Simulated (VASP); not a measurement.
Geometry relaxation of Ti$_{2}$BN (part 4 of 5)

Continued. System: Ti$_{2}$BN (P1, 8 atoms in the cell). Method: Kohn-Sham DFT of a periodic cell, PBE, VASP PAW PBE potentials, recommended, no spin polarisation (VASP 6.6.1); cutoff 520 eV, 7×7×7 k-mesh, Gaussian smearing of 0.15 eV. The structure was built on a prototype by a generator; it need not be a known phase.

Geometry of the input (Å; fractional positions):
```
1.6490  -8.6139  0.1800
1.4441  8.5765  -0.1536
0.0254  -0.0584  3.0435
Ti 0.6902  0.2983  0.2727
Ti 0.0741  0.9311  0.7283
Ti 0.2912  0.6781  0.7291
Ti 0.9348  0.0876  0.2648
B  0.5136  0.4566  0.2438
B  0.4868  0.5411  0.7554
N  0.1874  0.8145  0.7452
N  0.7810  0.1598  0.2684
```

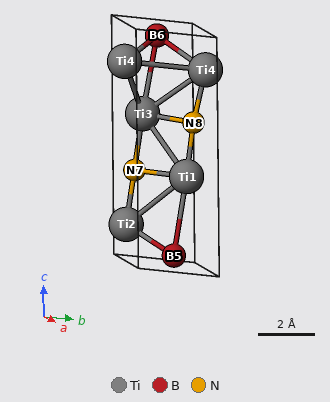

Fig. 1: The input geometry (ball-and-stick view of the cell of the calculation, set on other vectors, seen slightly off an axis; atoms are numbered from 1 in the order of the input).

## Parts of OUTCAR, continued
```
 k-point     5 :       0.0000    0.1429   -0.0000
  band No.  band energies     occupation
      1     -47.9297      2.00000
      2     -47.8614      2.00000
      3     -46.9285      2.00000
      4     -46.8901      2.00000
      5     -24.2533      2.00000
      6     -24.2380      2.00000
      7     -24.1656      2.00000
      8     -24.0824      2.00000
      9     -24.0552      2.00000
     10     -23.9553      2.00000
     11     -23.4191      2.00000
     12     -23.1684      2.00000
     13     -23.1588      2.00000
     14     -23.1094      2.00000
     15     -23.0494      2.00000
     16     -22.9836      2.00000
     17      -6.2421      2.00000
     18      -5.5929      2.00000
     19      -1.1540      2.00000
     20       3.3661      2.00000
     21       4.1985      2.00000
     22       5.1783      2.00000
     23       5.4847      2.00000
     24       5.6523      2.00000
     25       6.2122      2.00000
     26       6.4574      2.00000
     27       6.6663      2.00000
     28       7.4388      2.00000
     29       7.6721      2.00000
     30       8.0436      2.00000
     31       8.7997      2.00000
     32       9.1052      2.00000
     33       9.6808      1.42180
     34       9.7995      0.57346
     35      10.0081      0.01141
     36      10.9574      0.00000
     37      11.0200      0.00000
     38      11.8050      0.00000

 [... the levels of 18 k-points are left out ...]

 k-point    24 :      -0.2857    0.4286   -0.0000
  band No.  band energies     occupation
      1     -47.9297      2.00000
      2     -47.8615      2.00000
      3     -46.9285      2.00000
      4     -46.8901      2.00000
      5     -24.2545      2.00000
      6     -24.2374      2.00000
      7     -24.1655      2.00000
      8     -24.0801      2.00000
      9     -24.0554      2.00000
     10     -23.9584      2.00000
     11     -23.4141      2.00000
     12     -23.1720      2.00000
     13     -23.1579      2.00000
     14     -23.1102      2.00000
     15     -23.0493      2.00000
     16     -22.9837      2.00000
     17      -6.2279      2.00000
     18      -5.6085      2.00000
     19      -1.1691      2.00000
     20       3.5870      2.00000
     21       4.2591      2.00000
     22       4.7057      2.00000
     23       5.4251      2.00000
     24       5.7918      2.00000
     25       6.2419      2.00000
     26       6.4176      2.00000
     27       6.7605      2.00000
     28       7.4455      2.00000
     29       7.7233      2.00000
     30       8.1970      2.00000
     31       8.5316      2.00000
     32       9.1633      2.00000
     33       9.7069      1.24361
     34      10.0314      0.00598
     35      10.0724      0.00171
     36      10.6742      0.00000
     37      10.8640      0.00000
     38      11.7008      0.00000

 [... further k-points ...]

------------------------ aborting loop because EDIFF is reached ----------------------------------------

  FORCE on cell =-STRESS in cart. coord.  units (eV):
  Direction    XX          YY          ZZ          XY          YZ          ZX
  --------------------------------------------------------------------------------------
  -------------------------------------------------------------------------------------
  Total       -2.0423616     -4.2515757     -2.7678127      0.5245171      0.7029994      0.3378021
  in kB      -39.0703836    -81.3326572    -52.9482670     10.0340130     13.4483815      6.4621561
  external PRESSURE =     -57.7837692 kB  Pullay stress =       0.0000000 kB

 VOLUME and BASIS-vectors are now :
 -----------------------------------------------------------------------------
  energy-cutoff  :      520.00
  volume of cell :       83.75
      direct lattice vectors                 reciprocal lattice vectors
     1.622349141 -8.767692816  0.065480245     0.317374057 -0.055328436  0.000087634
     1.525313592  8.749366601 -0.070650324     0.318040401  0.058856943  0.001023606
    -0.005175243 -0.024873938  3.038218861     0.000555564  0.002561100  0.329162126

 POSITION                                       TOTAL-FORCE (eV/Angst)
 -----------------------------------------------------------------------------------
      1.57575     -3.40078      0.81806        -0.096078      0.018869     -0.366890
      1.51975      7.48357      2.17888         0.108524     -0.156279      0.351453
      1.49592      3.35642      2.23728         0.277729      0.214791      0.306712
      1.62812     -7.50105      0.84391        -0.200988      0.050446     -0.252453
      1.56135     -0.48452      0.73859         0.181228      0.306571      0.213977
      1.60004      0.45093      2.28438        -0.362109     -0.164041     -0.204094
      1.52832      5.44093      2.23349        -0.135312     -0.101691      0.104608
      1.54403     -5.44880      0.82084         0.227005     -0.168666     -0.153313
 -----------------------------------------------------------------------------------
    total drift:                               -0.001149     -0.015487      0.008289

  FREE ENERGIE OF THE ION-ELECTRON SYSTEM (eV)
  ---------------------------------------------------
  free  energy   TOTEN  =       -71.9208837594 eV

  energy  without entropy=      -71.8861634187  energy(sigma->0) =      -71.90352359

[... ionic steps 4 to 12 ...]

--------------------------------------- Ionic step       13  -------------------------------------------

 number of electron      63.9999994 magnetization

------------------------ aborting loop because EDIFF is reached ----------------------------------------

  FORCE on cell =-STRESS in cart. coord.  units (eV):
  Direction    XX          YY          ZZ          XY          YZ          ZX
  --------------------------------------------------------------------------------------
  -------------------------------------------------------------------------------------
  Total       -0.0531661     -0.0332798     -0.0164226     -0.0358291     -0.0209119      0.0499058
  in kB       -1.0442758     -0.6536732     -0.3225694     -0.7037460     -0.4107457      0.9802384
  external PRESSURE =      -0.6735061 kB  Pullay stress =       0.0000000 kB

 VOLUME and BASIS-vectors are now :
 -----------------------------------------------------------------------------
  energy-cutoff  :      520.00
  volume of cell :       81.57
      direct lattice vectors                 reciprocal lattice vectors
     1.568513911 -8.610116563 -0.005371673     0.318181053 -0.058179127  0.000087877
     1.574417609  8.610481319  0.004916578     0.318167571  0.057960877  0.000065210
    -0.000724937  0.000588208  3.014235774     0.000048062 -0.000198222  0.331759101

 POSITION                                       TOTAL-FORCE (eV/Angst)
 -----------------------------------------------------------------------------------
      1.55194     -3.30506      0.75756         0.022464     -0.040679     -0.023931
      1.55955      7.37529      2.26882         0.008461      0.044116     -0.012845
      1.55817      3.32194      2.26484        -0.008945      0.057664      0.013946
      1.55455     -7.35721      0.74934         0.030161     -0.034715      0.004692
      1.56006     -0.45952      0.75622        -0.037374      0.005977     -0.032990
      1.55881      0.47671      2.25979        -0.021405      0.001095      0.053014
      1.55407      5.36617      2.26665         0.021005     -0.042001      0.021887
      1.55562     -5.34667      0.75533        -0.014368      0.008542     -0.023772
 -----------------------------------------------------------------------------------
    total drift:                                0.007545      0.014720      0.002941

  FREE ENERGIE OF THE ION-ELECTRON SYSTEM (eV)
  ---------------------------------------------------
  free  energy   TOTEN  =       -72.0270294835 eV

  energy  without entropy=      -71.9942327064  energy(sigma->0) =      -72.01063109

--------------------------------------- Ionic step       14  -------------------------------------------

 number of electron      63.9999995 magnetization

------------------------ aborting loop because EDIFF is reached ----------------------------------------

  FORCE on cell =-STRESS in cart. coord.  units (eV):
  Direction    XX          YY          ZZ          XY          YZ          ZX
  --------------------------------------------------------------------------------------
  -------------------------------------------------------------------------------------
  Total       -0.0145206      0.0010406      0.0032954     -0.0311645     -0.0312289      0.0451205
  in kB       -0.2852716      0.0204441      0.0647416     -0.6122580     -0.6135227      0.8864357
  external PRESSURE =      -0.0666953 kB  Pullay stress =       0.0000000 kB

 VOLUME and BASIS-vectors are now :
 -----------------------------------------------------------------------------
  energy-cutoff  :      520.00
  volume of cell :       81.55
      direct lattice vectors                 reciprocal lattice vectors
     1.567010655 -8.611593348 -0.005403039     0.318304341 -0.058202257  0.000085058
     1.574765391  8.612296382  0.004978971     0.318278354  0.057915559  0.000061756
    -0.000694869  0.000604713  3.014119434     0.000044826 -0.000200002  0.331771907

 POSITION                                       TOTAL-FORCE (eV/Angst)
 -----------------------------------------------------------------------------------
      1.55003     -3.30677      0.75714         0.023929     -0.019849     -0.017682
      1.56172      7.37731      2.26807        -0.002229      0.023738     -0.009750
      1.55649      3.32399      2.26597        -0.007258      0.034721      0.006003
      1.55414     -7.35864      0.74881         0.022436     -0.021503      0.012859
      1.56111     -0.45926      0.75513        -0.039335      0.008655     -0.017750
      1.55943      0.47664      2.25991        -0.016664      0.001685      0.035008
      1.55321      5.36693      2.26697         0.021506     -0.022904      0.016121
      1.55218     -5.34713      0.75623        -0.002384     -0.004543     -0.024808
 -----------------------------------------------------------------------------------
    total drift:                                0.005303      0.007576     -0.003080

  FREE ENERGIE OF THE ION-ELECTRON SYSTEM (eV)
  ---------------------------------------------------
  free  energy   TOTEN  =       -72.0271636287 eV

  energy  without entropy=      -71.9943446114  energy(sigma->0) =      -72.01075412

--------------------------------------- Ionic step       15  -------------------------------------------

 number of electron      63.9999995 magnetization

 Free energy of the ion-electron system (eV)
  ---------------------------------------------------
  ext. energy  EPLUGINS =         0.00000000
  ---------------------------------------------------
  free energy    TOTEN  =       -72.02749463 eV

  energy without entropy =      -71.99458988  energy(sigma->0) =      -72.01104226

 E-fermi :  10.0520     XC(G=0): -12.5930

 val. band max:       10.0457090997   @ k =  -0.1429   0.2857  -0.0000
 cond. band min:      10.0535166782   @ k =   0.1429   0.1429  -0.0000
 fundamental gap:      0.0078075785
 Fermi energy:        10.0519784065

 k-point     1 :       0.0000    0.0000    0.0000
  band No.  band energies     occupation
      1     -47.5889      2.00000
      2     -47.5093      2.00000
      3     -46.5527      2.00000
      4     -46.5081      2.00000
      5     -23.8848      2.00000
      6     -23.8587      2.00000
      7     -23.8334      2.00000
      8     -23.7133      2.00000
      9     -23.7053      2.00000
     10     -23.6153      2.00000
     11     -23.0792      2.00000
     12     -22.7891      2.00000
     13     -22.7531      2.00000
     14     -22.7017      2.00000
     15     -22.6687      2.00000
     16     -22.5933      2.00000
     17      -6.2461      2.00000
     18      -5.5169      2.00000
     19      -1.1260      2.00000
     20       3.3696      2.00000
     21       4.5589      2.00000
     22       5.7337      2.00000
     23       6.5347      2.00000
     24       6.7846      2.00000
     25       6.8553      2.00000
     26       7.2926      2.00000
     27       7.4433      2.00000
     28       7.4551      2.00000
     29       7.8466      2.00000
     30       8.0587      2.00000
     31       8.5237      2.00000
     32       9.0114      2.00000
     33       9.7787      1.99002
     34       9.8874      1.87936
     35      10.2879      0.02615
     36      10.7684      0.00000
     37      11.2063      0.00000
     38      11.4440      0.00000

 k-point     2 :       0.1429    0.0000    0.0000
  band No.  band energies     occupation
      1     -47.5813      2.00000
      2     -47.5096      2.00000
      3     -46.5494      2.00000
      4     -46.5050      2.00000
      5     -23.9185      2.00000
      6     -23.9006      2.00000
      7     -23.8215      2.00000
      8     -23.7370      2.00000
      9     -23.7060      2.00000
     10     -23.6024      2.00000
     11     -23.0676      2.00000
     12     -22.7938      2.00000
     13     -22.7874      2.00000
     14     -22.7370      2.00000
     15     -22.6647      2.00000
     16     -22.5903      2.00000
     17      -6.0443      2.00000
     18      -5.3716      2.00000
     19      -0.9255      2.00000
     20       3.5990      2.00000
     21       4.4384      2.00000
     22       5.3882      2.00000
     23       5.7505      2.00000
     24       5.8820      2.00000
     25       6.4256      2.00000
     26       6.6970      2.00000
     27       6.8913      2.00000
     28       7.7227      2.00000
     29       7.9819      2.00000
     30       8.2555      2.00000
     31       9.0940      2.00000
     32       9.3559      2.00000
     33       9.9723      1.54753
     34      10.1956      0.17586
     35      10.2577      0.05244
     36      11.2711      0.00000
     37      11.3208      0.00000
     38      11.8269      0.00000

 k-point     3 :       0.2857    0.0000    0.0000
  band No.  band energies     occupation
      1     -47.5620      2.00000
      2     -47.5123      2.00000
      3     -46.5419      2.00000
      4     -46.4978      2.00000
      5     -24.0294      2.00000
      6     -23.9868      2.00000
      7     -23.7911      2.00000
      8     -23.7293      2.00000
      9     -23.7110      2.00000
     10     -23.6003      2.00000
     11     -23.0498      2.00000
     12     -22.8819      2.00000
     13     -22.8182      2.00000
     14     -22.7795      2.00000
     15     -22.6559      2.00000
     16     -22.5835      2.00000
     17      -5.5359      2.00000
     18      -5.0379      2.00000
     19      -0.4200      2.00000
     20       3.5613      2.00000
     21       3.8645      2.00000
     22       4.6686      2.00000
     23       4.8302      2.00000
     24       5.5703      2.00000
     25       5.6790      2.00000
     26       5.7940      2.00000
     27       6.0547      2.00000
     28       7.4467      2.00000
     29       8.1667      2.00000
     30       8.3791      2.00000
     31       9.8069      1.97913
     32       9.9220      1.77960
     33      10.3923      0.00133
     34      10.4273      0.00040
     35      10.8992      0.00000
     36      11.0506      0.00000
     37      11.6651      0.00000
     38      11.8889      0.00000
```

(Continued in part 5 of 5.)

The PBE cell relaxation behind this (8 atoms in its input) took 32 min (wall time) on 4 MPI ranks of Intel Xeon 6975P-C (Granite Rapids). The command was `mpirun -np 4 vasp_std > vasp.out`. The host was shared with other jobs, which can slow a run.

A second look at the settings:

The output of the VASP run above holds a warning:

```
You have a (more or less) 'small supercell' and for smaller cells
it is recommended to use the reciprocal-space projection scheme!
The real-space optimization is not efficient for small cells and it
is also less accurate ...
Therefore, set LREAL=.FALSE. in the INCAR file.
```

LREAL = Auto evaluates the projectors on a real-space grid. That approximation is meant to save time in large cells, and LREAL = .FALSE. avoids its error.

The run was repeated with this line in the INCAR, and nothing else changed:

```
LREAL = .FALSE.
```

The warning no longer appears.

|  | first run | second run |
| --- | --- | --- |
| energy per atom, σ → 0 (eV) | -9.0014 | -9.0011 |

Here the values hardly move, which could only be known by checking.

Both runs used VASP 6.6.1, the later one in a build with local bug fixes. The second took 169 min on one core of an Intel Xeon Platinum 8375C, on a shared host.
